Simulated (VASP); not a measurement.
# Run report: MgSnO2, geometry relaxation (part 3 of 4)

MgSnO2 (P1, 8 atoms in the cell); Kohn-Sham DFT of a periodic cell, PBE, VASP PAW PBE potentials, recommended, no spin polarisation (VASP 6.6.1); cutoff 520 eV, 3×5×4 k-mesh, Gaussian smearing of 0.05 eV. The structure was built on a prototype by a generator; it need not be a known phase.

Geometry of the input (Å; fractional positions):
```
7.7211  -0.0503  -0.0121
-0.0252  3.8655  -0.0480
-0.0081  -0.0643  5.2875
Mg 0.9930  0.9969  0.9316
Mg 0.5160  0.0260  0.8823
Sn 0.2439  0.4772  0.1850
Sn 0.7525  0.5061  0.2375
O  0.2507  0.0001  0.0009
O  0.7616  0.0074  0.9588
O  0.9950  0.4542  0.9999
O  0.4926  0.4683  0.9988
```

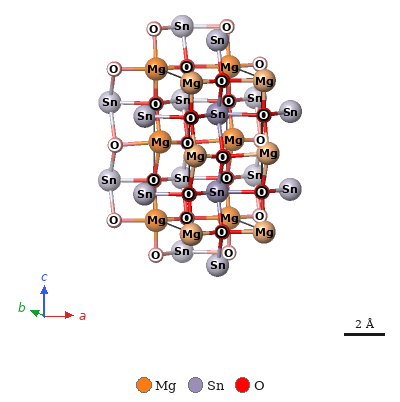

*The input geometry (ball-and-stick view of the cell of the calculation, set on other vectors, seen slightly off an axis; neighbours outside the cell are drawn fainter). An atom can appear more than once, as a periodic image.*

## Parts of OUTCAR, continued
```
  FORCE on cell =-STRESS in cart. coord.  units (eV):
  Direction    XX          YY          ZZ          XY          YZ          ZX
  --------------------------------------------------------------------------------------
  -------------------------------------------------------------------------------------
  Total       -2.3963956     -4.6241701     -2.2209864      0.3237646     -0.2210476      0.7998128
  in kB      -23.2542512    -44.8722287    -21.5521071      3.1417615     -2.1450113      7.7612588
  external PRESSURE =     -29.8928623 kB  Pullay stress =       0.0000000 kB

 VOLUME and BASIS-vectors are now :
 -----------------------------------------------------------------------------
  energy-cutoff  :      520.00
  volume of cell :      165.11
      direct lattice vectors                 reciprocal lattice vectors
     7.896624289 -0.016979687  0.000577557     0.126636962  0.000265008 -0.000013094
    -0.008319063  3.975592937  0.004863797     0.000540886  0.251536282 -0.000280965
     0.000531523  0.005873446  5.259275328    -0.000014407 -0.000232651  0.190140525

 POSITION                                       TOTAL-FORCE (eV/Angst)
 -----------------------------------------------------------------------------------
      0.01158      3.87579      4.86419        -0.287066      0.592638     -0.258388
      4.04561      0.01263      4.64088        -0.989000     -0.265663      0.843860
      1.94837      1.92910      1.02796         0.590999      0.015722      0.328687
      5.92522      1.99411      1.17855        -0.414660     -0.154106     -1.667137
      1.96967      3.93323      5.23795         0.168195      0.010739     -0.290123
      5.92553     -0.00424      5.09098         0.467707     -0.267057      1.039296
      7.84980      1.91260      0.02773         0.081500     -0.143809      0.169556
      3.92213      1.95192      0.01489         0.382325      0.211536     -0.165752
 -----------------------------------------------------------------------------------
    total drift:                               -0.007509      0.010213      0.027225

  FREE ENERGIE OF THE ION-ELECTRON SYSTEM (eV)
  ---------------------------------------------------
  free  energy   TOTEN  =       -44.2679433549 eV

  energy  without entropy=      -44.2679433549  energy(sigma->0) =      -44.26794335

[... ionic steps 4 to 18 ...]

--------------------------------------- Ionic step       19  -------------------------------------------

 number of electron      55.9999956 magnetization

------------------------ aborting loop because EDIFF is reached ----------------------------------------

  FORCE on cell =-STRESS in cart. coord.  units (eV):
  Direction    XX          YY          ZZ          XY          YZ          ZX
  --------------------------------------------------------------------------------------
  -------------------------------------------------------------------------------------
  Total        0.0211931      0.1465820      0.0150443      0.0240191     -0.0476378      0.0435550
  in kB        0.2143533      1.4825733      0.1521625      0.2429367     -0.4818226      0.4405281
  external PRESSURE =       0.6163630 kB  Pullay stress =       0.0000000 kB

 VOLUME and BASIS-vectors are now :
 -----------------------------------------------------------------------------
  energy-cutoff  :      520.00
  volume of cell :      158.41
      direct lattice vectors                 reciprocal lattice vectors
     7.839257147 -0.001382449  0.082276863     0.127577117  0.000006855 -0.001334750
    -0.000286851  3.871937478 -0.007531103     0.000039938  0.258269675  0.000534345
     0.054607580 -0.010807105  5.219407185    -0.002011022  0.000372550  0.191614451

 POSITION                                       TOTAL-FORCE (eV/Angst)
 -----------------------------------------------------------------------------------
      0.06737      3.82979      4.74281         0.019283      0.011766      0.004109
      3.98686      3.82564      4.72067        -0.007518      0.024084     -0.004506
      1.98076      1.90676      1.09022        -0.010245     -0.003975     -0.009861
      5.85520      1.90509      1.12480        -0.006668     -0.000132     -0.012453
      2.02639      3.82930      5.18276        -0.004217      0.006064      0.014451
      5.93788      3.82826      5.21493         0.005814      0.006336      0.020578
      0.00735      1.90708      0.03133        -0.004510     -0.030612     -0.021143
      3.97958      1.89216      5.20889         0.008062     -0.013530      0.008824
 -----------------------------------------------------------------------------------
    total drift:                                0.033436      0.008613     -0.012320

  FREE ENERGIE OF THE ION-ELECTRON SYSTEM (eV)
  ---------------------------------------------------
  free  energy   TOTEN  =       -44.6822225107 eV

  energy  without entropy=      -44.6822225107  energy(sigma->0) =      -44.68222251

--------------------------------------- Ionic step       20  -------------------------------------------

 number of electron      55.9999957 magnetization

------------------------ aborting loop because EDIFF is reached ----------------------------------------

  FORCE on cell =-STRESS in cart. coord.  units (eV):
  Direction    XX          YY          ZZ          XY          YZ          ZX
  --------------------------------------------------------------------------------------
  -------------------------------------------------------------------------------------
  Total       -0.0811076      0.1088967     -0.0211963      0.0306357     -0.0499381      0.0290233
  in kB       -0.8194661      1.1002318     -0.2141557      0.3095263     -0.5045472      0.2932355
  external PRESSURE =       0.0222033 kB  Pullay stress =       0.0000000 kB

 VOLUME and BASIS-vectors are now :
 -----------------------------------------------------------------------------
  energy-cutoff  :      520.00
  volume of cell :      158.58
      direct lattice vectors                 reciprocal lattice vectors
     7.840549960 -0.001686369  0.087441865     0.127557884  0.000011356 -0.001417416
    -0.000435303  3.873558205 -0.008139240     0.000049121  0.258161784  0.000574313
     0.058028089 -0.011628116  5.222042761    -0.002135850  0.000402189  0.191520572

 POSITION                                       TOTAL-FORCE (eV/Angst)
 -----------------------------------------------------------------------------------
      0.07043      3.83032      4.74539         0.029437      0.015334      0.005270
      3.99173      3.82617      4.72495        -0.015067      0.027656      0.006419
      1.98130      1.90752      1.09186        -0.016314     -0.004078     -0.029557
      5.85636      1.90562      1.12939        -0.012221      0.001456     -0.037035
      2.03078      3.83004      5.18765        -0.011892      0.006950      0.014964
      5.94133      3.82840      5.22274         0.014932      0.012106      0.024793
      0.00708      1.90807      0.02705        -0.005897     -0.038589     -0.001167
      3.98313      1.89239      5.21298         0.017022     -0.020835      0.016314
 -----------------------------------------------------------------------------------
    total drift:                                0.030988      0.010735     -0.020600

  FREE ENERGIE OF THE ION-ELECTRON SYSTEM (eV)
  ---------------------------------------------------
  free  energy   TOTEN  =       -44.6823777389 eV

  energy  without entropy=      -44.6823777389  energy(sigma->0) =      -44.68237774

--------------------------------------- Ionic step       21  -------------------------------------------

 number of electron      55.9999958 magnetization

 Free energy of the ion-electron system (eV)
  ---------------------------------------------------
  ext. energy  EPLUGINS =         0.00000000
  ---------------------------------------------------
  free energy    TOTEN  =       -44.68278302 eV

  energy without entropy =      -44.68278302  energy(sigma->0) =      -44.68278302

 E-fermi :   2.5845     XC(G=0):  -8.3431

 val. band max:        2.3207040626   @ k =   0.0000   0.0000   0.5000
 cond. band min:       4.0247146111   @ k =   0.0000   0.0000   0.5000
 fundamental gap:      1.7040105486
 Fermi energy:         2.5845266651

 k-point     1 :       0.0000    0.0000    0.0000
  band No.  band energies     occupation
      1     -18.1248      2.00000
      2     -18.0262      2.00000
      3     -18.0206      2.00000
      4     -17.8784      2.00000
      5     -17.8704      2.00000
      6     -17.8673      2.00000
      7     -17.8665      2.00000
      8     -17.8626      2.00000
      9     -17.8607      2.00000
     10     -17.8206      2.00000
     11     -15.7696      2.00000
     12     -14.8227      2.00000
     13     -14.7162      2.00000
     14     -13.8770      2.00000
     15      -3.6367      2.00000
     16      -3.1784      2.00000
     17      -2.1145      2.00000
     18      -2.0360      2.00000
     19      -1.3077      2.00000
     20      -0.9530      2.00000
     21      -0.6872      2.00000
     22      -0.6004      2.00000
     23      -0.3461      2.00000
     24       0.4311      2.00000
     25       0.6652      2.00000
     26       0.7712      2.00000
     27       0.7794      2.00000
     28       1.8594      2.00000
     29       4.4028      0.00000
     30       5.4203      0.00000
     31       7.3847      0.00000
     32       8.0864      0.00000
     33       8.7160      0.00000

 k-point     2 :       0.3333    0.0000   -0.0000
  band No.  band energies     occupation
      1     -18.1081      2.00000
      2     -18.0693      2.00000
      3     -17.9678      2.00000
      4     -17.9064      2.00000
      5     -17.8755      2.00000
      6     -17.8706      2.00000
      7     -17.8683      2.00000
      8     -17.8634      2.00000
      9     -17.8435      2.00000
     10     -17.8277      2.00000
     11     -15.6312      2.00000
     12     -15.2619      2.00000
     13     -14.3015      2.00000
     14     -13.9858      2.00000
     15      -3.5354      2.00000
     16      -3.2925      2.00000
     17      -1.9796      2.00000
     18      -1.8820      2.00000
     19      -1.5794      2.00000
     20      -1.4491      2.00000
     21      -0.5958      2.00000
     22      -0.0349      2.00000
     23      -0.0216      2.00000
     24       0.0985      2.00000
     25       0.5235      2.00000
     26       0.5425      2.00000
     27       1.0620      2.00000
     28       1.5346      2.00000
     29       5.0468      0.00000
     30       5.8154      0.00000
     31       6.8868      0.00000
     32       7.5101      0.00000
     33       8.5095      0.00000

 k-point     3 :      -0.0000    0.2000    0.0000
  band No.  band energies     occupation
      1     -18.1027      2.00000
      2     -18.0179      2.00000
      3     -18.0147      2.00000
      4     -17.9221      2.00000
      5     -17.8842      2.00000
      6     -17.8746      2.00000
      7     -17.8695      2.00000
      8     -17.8657      2.00000
      9     -17.8404      2.00000
     10     -17.8188      2.00000
     11     -15.5672      2.00000
     12     -14.7427      2.00000
     13     -14.6815      2.00000
     14     -14.0267      2.00000
     15      -4.2898      2.00000
     16      -3.2953      2.00000
     17      -2.0145      2.00000
     18      -1.9127      2.00000
     19      -1.8905      2.00000
     20      -0.9137      2.00000
     21      -0.7125      2.00000
     22      -0.1372      2.00000
     23       0.2238      2.00000
     24       0.3988      2.00000
     25       0.4405      2.00000
     26       0.4519      2.00000
     27       1.1455      2.00000
     28       1.8881      2.00000
     29       4.6855      0.00000
     30       5.8171      0.00000
     31       6.9268      0.00000
     32       7.3586      0.00000
     33       8.4750      0.00000

 k-point     4 :       0.3333    0.2000    0.0000
  band No.  band energies     occupation
      1     -18.0871      2.00000
      2     -18.0530      2.00000
      3     -17.9737      2.00000
      4     -17.9338      2.00000
      5     -17.8810      2.00000
      6     -17.8773      2.00000
      7     -17.8743      2.00000
      8     -17.8715      2.00000
      9     -17.8358      2.00000
     10     -17.8247      2.00000
     11     -15.4463      2.00000
     12     -15.1259      2.00000
     13     -14.3391      2.00000
     14     -14.1035      2.00000
     15      -4.0903      2.00000
     16      -3.6022      2.00000
     17      -2.0533      2.00000
     18      -1.9433      2.00000
     19      -1.3206      2.00000
     20      -1.1364      2.00000
     21      -0.7122      2.00000
     22      -0.6913      2.00000
     23       0.0470      2.00000
     24       0.2969      2.00000
     25       0.7952      2.00000
     26       0.8890      2.00000
     27       1.1849      2.00000
     28       1.6011      2.00000
     29       5.2292      0.00000
     30       5.8490      0.00000
     31       7.2230      0.00000
     32       7.2994      0.00000
     33       7.6983      0.00000

 k-point     5 :      -0.3333    0.2000    0.0000
  band No.  band energies     occupation
      1     -18.0871      2.00000
      2     -18.0530      2.00000
      3     -17.9737      2.00000
      4     -17.9338      2.00000
      5     -17.8810      2.00000
      6     -17.8773      2.00000
      7     -17.8741      2.00000
      8     -17.8717      2.00000
      9     -17.8358      2.00000
     10     -17.8247      2.00000
     11     -15.4463      2.00000
     12     -15.1258      2.00000
     13     -14.3393      2.00000
     14     -14.1034      2.00000
     15      -4.0902      2.00000
     16      -3.6023      2.00000
     17      -2.0533      2.00000
     18      -1.9431      2.00000
     19      -1.3208      2.00000
     20      -1.1358      2.00000
     21      -0.7129      2.00000
     22      -0.6911      2.00000
     23       0.0468      2.00000
     24       0.2972      2.00000
     25       0.7941      2.00000
     26       0.8903      2.00000
     27       1.1850      2.00000
     28       1.6008      2.00000
     29       5.2293      0.00000
     30       5.8486      0.00000
     31       7.2217      0.00000
     32       7.2999      0.00000
     33       7.6997      0.00000

 [... the levels of 18 k-points are left out ...]

 k-point    24 :       0.0000    0.0000    0.5000
  band No.  band energies     occupation
      1     -18.1244      2.00000
      2     -18.0261      2.00000
      3     -18.0220      2.00000
      4     -17.8784      2.00000
      5     -17.8706      2.00000
      6     -17.8675      2.00000
      7     -17.8666      2.00000
      8     -17.8627      2.00000
      9     -17.8605      2.00000
     10     -17.8196      2.00000
     11     -15.7619      2.00000
     12     -14.8187      2.00000
     13     -14.7106      2.00000
     14     -13.8770      2.00000
     15      -3.6520      2.00000
     16      -3.5548      2.00000
     17      -2.0938      2.00000
     18      -2.0159      2.00000
     19      -1.2966      2.00000
     20      -0.9352      2.00000
     21      -0.8815      2.00000
     22      -0.6373      2.00000
     23      -0.5959      2.00000
     24       0.6292      2.00000
     25       0.7731      2.00000
     26       0.7798      2.00000
     27       1.7302      2.00000
     28       2.3207      2.00000
     29       4.0247      0.00000
     30       5.2753      0.00000
     31       7.2192      0.00000
     32       7.6923      0.00000
     33       7.7368      0.00000

 [... further k-points ...]

------------------------ aborting loop because EDIFF is reached ----------------------------------------

  FORCE on cell =-STRESS in cart. coord.  units (eV):
  Direction    XX          YY          ZZ          XY          YZ          ZX
  --------------------------------------------------------------------------------------
  -------------------------------------------------------------------------------------
  Total       -0.1364738      0.0146724     -0.0560131      0.0053232     -0.0223225      0.0288865
  in kB       -1.3779014      0.1481395     -0.5655340      0.0537459     -0.2253785      0.2916517
  external PRESSURE =      -0.5984320 kB  Pullay stress =       0.0000000 kB

 VOLUME and BASIS-vectors are now :
 -----------------------------------------------------------------------------
  energy-cutoff  :      520.00
  volume of cell :      158.69
      direct lattice vectors                 reciprocal lattice vectors
     7.838270707 -0.000729297  0.091715555     0.127596552 -0.000005221 -0.001486367
     0.000048524  3.876605963 -0.009452593     0.000016261  0.257959220  0.000661506
     0.060843606 -0.013397964  5.223139206    -0.002240498  0.000466934  0.191483040

 POSITION                                       TOTAL-FORCE (eV/Angst)
 -----------------------------------------------------------------------------------
      0.07467      3.83213      4.74578         0.021425     -0.009863     -0.000742
      3.99381      3.82904      4.72698        -0.003953      0.002158      0.009037
      1.98067      1.90887      1.09142        -0.025182      0.006734     -0.009213
      5.85474      1.90760      1.13102        -0.012668      0.008780     -0.010883
      2.03352      3.83184      5.19007        -0.004428     -0.001388      0.009817
      5.94299      3.83060      5.22788         0.013585      0.002293      0.012742
      0.00697      1.90818      0.02390         0.000153     -0.010244     -0.008521
      3.98542      1.89205      5.21570         0.011067      0.001531     -0.002237
 -----------------------------------------------------------------------------------
    total drift:                                0.018782      0.020117      0.012436

  FREE ENERGIE OF THE ION-ELECTRON SYSTEM (eV)
  ---------------------------------------------------
  free  energy   TOTEN  =       -44.6827830161 eV

  energy  without entropy=      -44.6827830161  energy(sigma->0) =      -44.68278302

 reached required accuracy - stopping structural energy minimisation
```

## CONTCAR
```
MgSnO2
   1.00000000000000
     7.8382707066755097   -0.0007292965492172    0.0917155548817742
     0.0000485236453961    3.8766059632404066   -0.0094525930163629
     0.0608436058944611   -0.0133979641363232    5.2231392055981418
  Mg              Sn              O
     2     2     4
Direct
     0.0024542333734823    0.9916729952631026    0.9103585884857103
     0.5025502522415306    0.9909283721333737    0.8979771253431945
     0.2510940131078854    0.4931642980509081    0.2054419172257036
     0.7453541426533586    0.4929266436145715    0.2043448546237598
     0.2517359846457729    0.9919237138494881    0.9910439225678810
     0.7505150527391173    0.9916938036079693    0.9895232953220706
     0.0008437124729942    0.4922487403860702    0.0054518946372477
     0.5007634687658604    0.4915872030945124    0.9906726617944263

  0.00000000E+00  0.00000000E+00  0.00000000E+00
  0.00000000E+00  0.00000000E+00  0.00000000E+00
  0.00000000E+00  0.00000000E+00  0.00000000E+00
  0.00000000E+00  0.00000000E+00  0.00000000E+00
  0.00000000E+00  0.00000000E+00  0.00000000E+00
  0.00000000E+00  0.00000000E+00  0.00000000E+00
  0.00000000E+00  0.00000000E+00  0.00000000E+00
  0.00000000E+00  0.00000000E+00  0.00000000E+00
```

(Continued in part 4 of 4.)

The PBE cell relaxation behind this (8 atoms in its input) took 6.1 min of wall time on 4 MPI ranks of AMD EPYC 7R13 (Zen 3). The command was `mpirun -np 4 vasp_std > vasp.out`. The host was shared with other jobs, which can slow a run.

Follow-up:

There is a warning in the output of the VASP run above:

```
You have a (more or less) 'small supercell' and for smaller cells
it is recommended to use the reciprocal-space projection scheme!
The real-space optimization is not efficient for small cells and it
is also less accurate ...
Therefore, set LREAL=.FALSE. in the INCAR file.
```

LREAL = Auto evaluates the projectors on a real-space grid. That approximation is meant to save time in large cells, and LREAL = .FALSE. avoids its error.

So the calculation was run again with this line in the INCAR, all else as before:

```
LREAL = .FALSE.
```

The warning no longer appears.

|  | first run | second run |
| --- | --- | --- |
| energy per atom, σ → 0 (eV) | -5.5853 | -5.6602 |
| relaxed volume per atom (Å³) | 19.84 | 17.39 |
| gap on the k mesh (eV) | 1.70 | 1.87 |

The two relaxations end in noticeably different cells, so the difference may come largely from reaching another minimum, and not from the setting alone. The second run's values belong to that other cell.

Both runs used VASP 6.6.1, the later one in a build with local bug fixes that don't change this comparison. The second took 68 min on one core of an Intel Xeon Platinum 8259CL, on a shared host.
